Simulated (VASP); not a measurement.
NaTe$_{4}$: geometry relaxation (part 2 of 4)

Continued. System: NaTe$_{4}$ (P4/mmm, 5 atoms in the cell). Method: Kohn-Sham DFT of a periodic cell, PBE with D3(BJ), VASP PAW PBE potentials, recommended, no spin polarisation (VASP 6.6.1); cutoff 600 eV, 4×4×6 k-mesh, Gaussian smearing of 0.1 eV. The structure was built on a prototype by a generator; it need not be a known phase. It belongs to a series of runs on one base structure; here: Na between sheets of the Te type, stage 1 (P4/mmm, No. 123).

Geometry of the input (Å; fractional positions):
```
6.2717  0.0000  0.0000
0.0000  6.2717  0.0000
0.0000  0.0000  3.4457
Na 0.0000  0.0000  0.5000
Te 0.2500  0.7500  0.0000
Te 0.2500  0.2500  0.0000
Te 0.7500  0.7500  0.0000
Te 0.7500  0.2500  0.0000
```

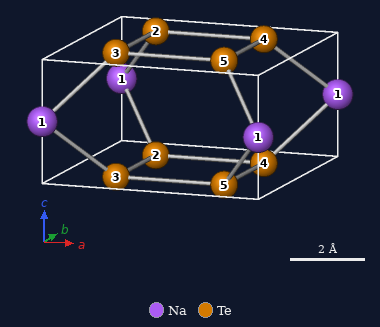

Figure 1. The structure as given in the input (ball-and-stick view of the cell of the calculation, seen slightly off an axis; atoms are numbered from 1 in the order of the input).

**OSZICAR, continued**
```
RMM:   9    -0.150042787709E+02    0.55037E-06   -0.12812E-05   962   0.307E-02    0.206E-02
RMM:  10    -0.150042785555E+02    0.21540E-06   -0.21205E-06   566   0.134E-02
  13 F= -.16742009E+02 E0= -.16738567E+02  d E =-.315012E-01
       N       E                     dE             d eps       ncg     rms          rms(c)
DAV:   1    -0.150045284314E+02   -0.24966E-03   -0.19252E-04   976   0.993E-02    0.128E-02
RMM:   2    -0.150045280324E+02    0.39904E-06   -0.70506E-06   725   0.161E-02
  14 F= -.16742015E+02 E0= -.16738557E+02  d E =-.315073E-01
       N       E                     dE             d eps       ncg     rms          rms(c)
DAV:   1    -0.150052786510E+02   -0.75022E-03   -0.16868E-03   933   0.305E-01    0.463E-02
RMM:   2    -0.150052679671E+02    0.10684E-04   -0.75519E-05   925   0.620E-02    0.173E-02
RMM:   3    -0.150052610606E+02    0.69064E-05   -0.12862E-05   959   0.290E-02    0.684E-03
RMM:   4    -0.150052592799E+02    0.17807E-05   -0.48545E-06   783   0.153E-02    0.204E-03
RMM:   5    -0.150052592394E+02    0.40539E-07   -0.97263E-07   485   0.983E-03
  15 F= -.16742012E+02 E0= -.16738521E+02  d E =-.315038E-01
       N       E                     dE             d eps       ncg     rms          rms(c)
DAV:   1    -0.150181394525E+02   -0.12880E-01   -0.14658E-01   921   0.247E+00    0.377E-01
RMM:   2    -0.150150330765E+02    0.31064E-02   -0.39464E-03   912   0.455E-01    0.173E-01
RMM:   3    -0.150136445695E+02    0.13885E-02   -0.37466E-03   912   0.326E-01    0.877E-02
RMM:   4    -0.150136507384E+02   -0.61689E-05   -0.39295E-04   992   0.140E-01    0.510E-02
RMM:   5    -0.150136526002E+02   -0.18618E-05   -0.98662E-05   956   0.737E-02    0.172E-02
RMM:   6    -0.150136554281E+02   -0.28279E-05   -0.32950E-05  1149   0.427E-02    0.189E-02
RMM:   7    -0.150136559212E+02   -0.49308E-06   -0.31022E-06   629   0.157E-02
  16 F= -.16743194E+02 E0= -.16739671E+02  d E =-.118227E-02
       N       E                     dE             d eps       ncg     rms          rms(c)
DAV:   1    -0.150256377294E+02   -0.11982E-01   -0.13943E-01   918   0.241E+00    0.364E-01
RMM:   2    -0.150227010115E+02    0.29367E-02   -0.37391E-03   912   0.443E-01    0.166E-01
RMM:   3    -0.150213829254E+02    0.13181E-02   -0.35501E-03   912   0.317E-01    0.857E-02
RMM:   4    -0.150213880485E+02   -0.51232E-05   -0.37738E-04   993   0.136E-01    0.506E-02
RMM:   5    -0.150213903175E+02   -0.22690E-05   -0.92037E-05   954   0.713E-02    0.182E-02
RMM:   6    -0.150213929648E+02   -0.26473E-05   -0.31697E-05  1126   0.414E-02    0.185E-02
RMM:   7    -0.150213934487E+02   -0.48381E-06   -0.30135E-06   623   0.153E-02
  17 F= -.16743946E+02 E0= -.16740310E+02  d E =-.193470E-02
```

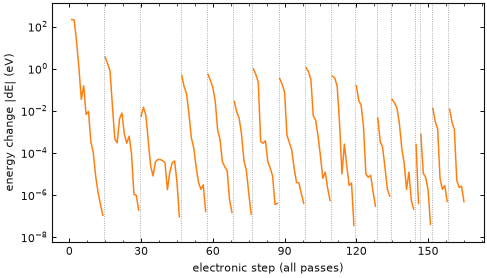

Figure 2. Convergence of the self-consistent field: energy change |dE| against the electronic step. Each stretch between dotted lines is the SCF of one geometry step of a relaxation. The 17 ionic steps take 2 to 17 electronic steps each. The density is held fixed in the first few steps, and dE rises again when its update begins.

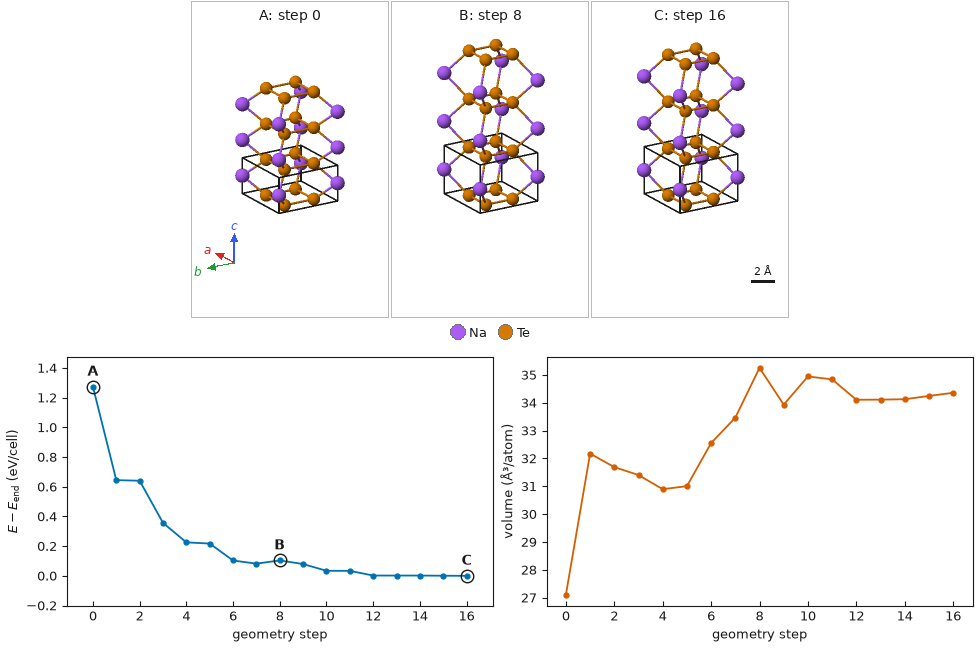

Figure 3. Frames of the relaxation (ball-and-stick view of the cell of the calculation, repeated 1 × 1 × 3, seen at an oblique angle) above the curves, on which the letters mark them (steps are counted from 0).

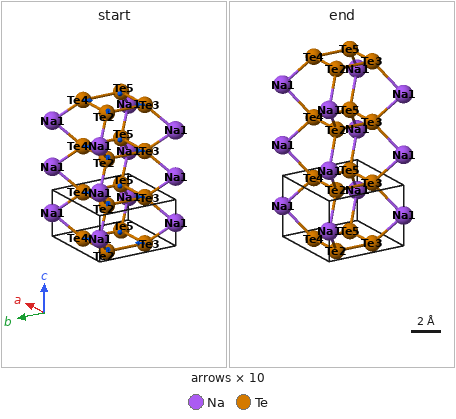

Figure 4. Before (left) and after (right) the relaxation, at one scale (ball-and-stick view of the cell of the calculation, repeated 1 × 1 × 3, seen at an oblique angle). The blue arrows give the displacements (without the part carried along by the change of the cell), magnified 10 times. The largest moves relative to the cell, 0.072 Å, are those of Te2, Te3, Te4 and Te5. Na stays in place. The volume changes by +26.8 %, with a = b 6.272 → 6.160 Å (−1.8 %), c 3.446 → 4.528 Å (+31.4 %). Among the contacts that change: Na1–Te2 2.808 → 3.192 Å, Te2–Te3 3.136 → 2.978 Å. Among the angles that change: Na1–Te3–Na1 75.7° → 90.4°, Na1–Te3–Te2 56.1° → 60.1°, Na1–Te3–Te2 123.9° → 119.9°. The space group stays P4/mmm (No. 123). The energy falls by 1.273 eV per cell of the calculation in 16 geometry steps. The largest force component goes from 1.1 to 0.0062 eV/Å. (Atoms are counted from 1 in the order of the input.)

**Parts of OUTCAR**
```
SYSTEM = NaTe4
   PREC = Accurate
   ENCUT = 600
   EDIFF = 1E-6
   ISMEAR = 0
   LREAL = .False.
   LASPH = .True.
   NELM = 100
   ISIF = 3
   GGA = PE
   IVDW = 12
   IBRION = 2
   NSW = 90
   EDIFFG = -0.04
 IVDW          = 12
 VDW_S6        =  1.00000000  s6, scaling of the dipole-dipole dispersion
 VDW_S8        =  0.78750002  s8, scaling of the dipole-quadrupole dispersion
 VDW_A1        =  0.42890000  a1, scaling of the critical radii
 VDW_A2        =  4.44070005  a2, offset of the critical radii
 VDW_RADIUS    = 50.20216178  two-body interaction cutoff (in Angstroms)
 VDW_CNRADIUS  = 21.16708996  CN, coordination number cutoff (in Angstroms)

 ion  position               nearest neighbor table
   1  0.000  0.000  0.500-   2 2.81   3 2.81   4 2.81   5 2.81   2 2.81   3 2.81   4 2.81   5 2.81

   2  0.250  0.750  0.000-   1 2.81   1 2.81   4 3.14   3 3.14   3 3.14   4 3.14
   3  0.250  0.250  0.000-   1 2.81   1 2.81   5 3.14   2 3.14   2 3.14   5 3.14
   4  0.750  0.750  0.000-   1 2.81   1 2.81   5 3.14   2 3.14   5 3.14   2 3.14
   5  0.750  0.250  0.000-   1 2.81   1 2.81   4 3.14   3 3.14   4 3.14   3 3.14

  LATTYP: Found a simple tetragonal cell.
 ALAT       =     6.2716740000
 C/A-ratio  =     0.5493988814

  Lattice vectors:

 A1 = (   6.2716740000,   0.0000000000,   0.0000000000)
 A2 = (   0.0000000000,   6.2716740000,   0.0000000000)
 A3 = (   0.0000000000,   0.0000000000,   3.4456506800)

Analysis of symmetry for initial positions (statically):
=====================================================================
 Subroutine PRICEL returns:
 Original cell was already a primitive cell.

 Routine SETGRP: Setting up the symmetry group for a
 simple tetragonal supercell.

 Subroutine GETGRP returns: Found 16 space group operations
 (whereof 16 operations were pure point group operations)
 out of a pool of 16 trial point group operations.

The static configuration has the point symmetry D_4h.

Analysis of symmetry for dynamics (positions and initial velocities):
=====================================================================
 Subroutine PRICEL returns:
 Original cell was already a primitive cell.

 Routine SETGRP: Setting up the symmetry group for a
 simple tetragonal supercell.

 Subroutine GETGRP returns: Found 16 space group operations
 (whereof 16 operations were pure point group operations)
 out of a pool of 16 trial point group operations.

The dynamic configuration has the point symmetry D_4h.

 Subroutine INISYM returns: Found 16 space group operations
 (whereof 16 operations are pure point group operations),
 and found     1 'primitive' translations

----------------------------------------------------------------------------------------

                                     Primitive cell

  volume of cell :     135.5309

  direct lattice vectors                    reciprocal lattice vectors
     6.271674000  0.000000000  0.000000000     0.159447063  0.000000000  0.000000000
     0.000000000  6.271674000  0.000000000     0.000000000  0.159447063  0.000000000
     0.000000000  0.000000000  3.445650680     0.000000000  0.000000000  0.290220946

  length of vectors
     6.271674000  6.271674000  3.445650680     0.159447063  0.159447063  0.290220946

  position of ions in fractional coordinates (direct lattice)
     0.000000000  0.000000000  0.500000000
     0.250000000  0.750000000  0.000000000
     0.250000000  0.250000000  0.000000000
     0.750000000  0.750000000  0.000000000
     0.750000000  0.250000000  0.000000000

  ion indices of the primitive-cell ions
   primitive index   ion index
                 1           1
                 2           2
                 3           3
                 4           4
                 5           5

----------------------------------------------------------------------------------------

 KPOINTS: regular mesh

Automatic generation of k-mesh.
 Grid dimensions read from file:
 generate k-points for:    4    4    6

 Generating k-lattice:

  Cartesian coordinates                     Fractional coordinates (reciprocal lattice)
     0.039861766  0.000000000  0.000000000     0.250000000  0.000000000  0.000000000
     0.000000000  0.039861766  0.000000000     0.000000000  0.250000000  0.000000000
     0.000000000  0.000000000  0.048370158     0.000000000  0.000000000  0.166666667

  Length of vectors
     0.039861766  0.039861766  0.048370158

  Shift w.r.t. Gamma in fractional coordinates (k-lattice)
     0.000000000  0.000000000  0.000000000

 Subroutine IBZKPT returns following result:
 ===========================================

 Found     24 irreducible k-points:

 Following reciprocal coordinates:
            Coordinates               Weight
  0.000000  0.000000  0.000000      1.000000
  0.250000  0.000000  0.000000      4.000000
  0.500000  0.000000  0.000000      2.000000
  0.250000  0.250000  0.000000      4.000000
  0.500000  0.250000  0.000000      4.000000
  0.500000  0.500000  0.000000      1.000000
  0.000000  0.000000  0.166667      2.000000
  0.250000  0.000000  0.166667      8.000000
  0.500000  0.000000  0.166667      4.000000
  0.250000  0.250000  0.166667      8.000000
  0.500000  0.250000  0.166667      8.000000
  0.500000  0.500000  0.166667      2.000000
  0.000000  0.000000  0.333333      2.000000
  0.250000  0.000000  0.333333      8.000000
  0.500000  0.000000  0.333333      4.000000
  0.250000  0.250000  0.333333      8.000000
  0.500000  0.250000  0.333333      8.000000
  0.500000  0.500000  0.333333      2.000000
  0.000000  0.000000  0.500000      1.000000
  0.250000  0.000000  0.500000      4.000000
  0.500000  0.000000  0.500000      2.000000
  0.250000  0.250000  0.500000      4.000000
  0.500000  0.250000  0.500000      4.000000
  0.500000  0.500000  0.500000      1.000000
   k-points           NKPTS =     24   k-points in BZ     NKDIM =     24   number of bands    NBANDS=     19
   number of dos      NEDOS =    301   number of ions     NIONS =      5
   total plane-waves  NPLWV =  70000
   dimension x,y,z NGX =    50 NGY =   50 NGZ =   28
   dimension x,y,z NGXF=   100 NGYF=  100 NGZF=   56
   ions per type =               1   4
   NGX,Y,Z   is equivalent  to a cutoff of  13.25, 13.25, 13.51 a.u.
   NGXF,Y,Z  is equivalent  to a cutoff of  26.51, 26.51, 27.02 a.u.
 SYSTEM =  NaTe4
   PREC   = accura    normal or accurate (medium, high low for compatibility)
   ISTART =      0    job   : 0-new  1-cont  2-samecut
   ICHARG =      2    charge: 1-file 2-atom 10-const
   ISPIN  =      1    spin polarized calculation?
   LNONCOLLINEAR =      F non collinear calculations
   LSORBIT =      F    spin-orbit coupling
   LASPH  =      T    aspherical Exc in radial PAW
   ENCUT  =  600.0 eV  44.10 Ry    6.64 a.u.  12.53 12.53  6.88*2*pi/ulx,y,z
   NELM   =    100;   NELMIN=  2; NELMDL= -5     # of ELM steps
   EDIFF  = 0.1E-05   stopping-criterion for ELM
   LREAL  =      F    real-space projection
   EDIFFG = -.4E-01   stopping-criterion for IOM
   NSW    =     90    number of steps for IOM
   IBRION =      2    ionic relax: 0-MD 1-quasi-New 2-CG
   NFREE  =      1    steps in history (QN), initial steepest desc. (CG)
   ISIF   =      3    stress and relaxation
   ISYM   =      2    0-nonsym 1-usesym 2-fastsym
   POTIM  = 0.5000    time-step for ionic-motion
   TEBEG  =    0.0;   TEEND  =   0.0 temperature during run
   PSTRESS=    0.0 pullay stress
   NELECT =      31.0000    total number of electrons
   NUPDOWN=      -1.0000    fix difference up-down
   EMIN   =  10.00;   EMAX   =-10.00  energy-range for DOS
   EFERMI =   0.00;   METHOD = LEGACY
   ISMEAR =     0;   SIGMA  =   0.10  broadening in eV -4-tet -1-fermi 0-gaus
   EFERMI_NEDOS =   21; number of points for ismear=-14 and -15
   IALGO  =     68    algorithm
   IMIX   =      4    mixing-type and parameters
     AMIX     =   0.40;   BMIX     =  1.00
     AMIX_MAG =   1.60;   BMIX_MAG =  1.00
  volume/ion in A,a.u.               =      27.11       182.92
  Fermi-wavevector in a.u.,A,eV,Ry     =   1.001189  1.891973 13.638195  1.002379
  Thomas-Fermi vector in A             =   2.133595
   LORBIT       =      0    0 simple, 1 ext, 2 COOP (PROOUT), +10 PAW based schemes
   GGA     = PE    functional components
   LHFCALC =     F    Hartree Fock is set to
   AEXX    =    0.0000 exact exchange contribution
   IVDW    =    12    specifies the selected vdW correction
   LEPSILON=     F    determine dielectric tensor
   LRPA    =     F    only Hartree local field effects (RPA)
 conjugate gradient relaxation of ions
 non-spin polarized calculation
 RMM-DIIS sequential band-by-band and
 Gauss-broadening in eV      SIGMA  =   0.10
  energy-cutoff  :      600.00
  volume of cell :      135.53
 maximum number of plane-waves:      4550
   NGX = 25   NGY = 25   NGZ = 13

--------------------------------------- Ionic step        1  -------------------------------------------

 number of electron      30.9999989 magnetization

 Free energy of the ion-electron system (eV)
  ---------------------------------------------------
  ext. energy  EPLUGINS =         0.00000000
  ---------------------------------------------------
  free energy    TOTEN  =       -13.20921417 eV

  energy without entropy =      -13.20340705  energy(sigma->0) =      -13.20631061

------------------------ aborting loop because EDIFF is reached ----------------------------------------

 Edisp (eV)   -2.26141

 E8    (eV) :    -1.0410

  FORCE on cell =-STRESS in cart. coord.  units (eV):
  Direction    XX          YY          ZZ          XY          YZ          ZX
  --------------------------------------------------------------------------------------
  -------------------------------------------------------------------------------------
  Total       4.95763     4.95763     8.39878     0.00000    -0.00000     0.00000
  in kB      58.60665    58.60665    99.28610     0.00000    -0.00000     0.00000
  external pressure =       72.17 kB  Pullay stress =        0.00 kB

 VOLUME and BASIS-vectors are now :
 -----------------------------------------------------------------------------
  energy-cutoff  :      600.00
  volume of cell :      135.53
      direct lattice vectors                 reciprocal lattice vectors
     6.271674000  0.000000000  0.000000000     0.159447063  0.000000000  0.000000000
     0.000000000  6.271674000  0.000000000     0.000000000  0.159447063  0.000000000
     0.000000000  0.000000000  3.445650680     0.000000000  0.000000000  0.290220946

 POSITION                                       TOTAL-FORCE (eV/Angst)
```

(Continued in part 3 of 4.)

The PBE+D3(BJ) cell relaxation behind this (5 atoms in its input) needed 8.2 min of wall time on one MPI rank of Intel Xeon Platinum 8559C (Emerald Rapids). Launch command: `mpirun -np 1 vasp_std > vasp.out`. The host was shared with other jobs, which can slow a run.

A closer look at the VASP input:

The output of the VASP run above holds a warning:

```
Your highest band is occupied at some k-points! Unless you are
performing a calculation for an insulator or semiconductor, without
unoccupied bands, you have included TOO FEW BANDS!! Please increase
the parameter NBANDS in file INCAR to ensure that the highest band
is unoccupied at all k-points. It is always recommended to include
a few unoccupied bands to accelerate the convergence of
molecular-dynamics runs (even for insulators or semiconductors),
since the presence of unoccupied bands improves wavefunction
prediction and helps to suppress 'band-crossings'.
```

With 19 bands the highest one wasn't always empty. A run without an empty band can't tell whether further states should be occupied, and if they should, its results are off.

The run was repeated with this line in the INCAR, and nothing else changed:

```
NBANDS = 27
```

The warning no longer appears.

|  | first run | second run |
| --- | --- | --- |
| energy per atom, σ → 0 (eV) | -3.3481 | -3.3481 |
| relaxed length of the first cell vector (Å) | 6.160 | 6.161 |
| relaxed length of the third cell vector (Å) | 4.528 | 4.557 |

The relaxed cell differs a little between the runs, which may also reflect where each relaxation stopped.

Both runs used VASP 6.6.1, the later one in a build with local bug fixes that don't change this comparison. The second took 10 min on one core of an Intel Xeon 6975P-C, on a shared host.
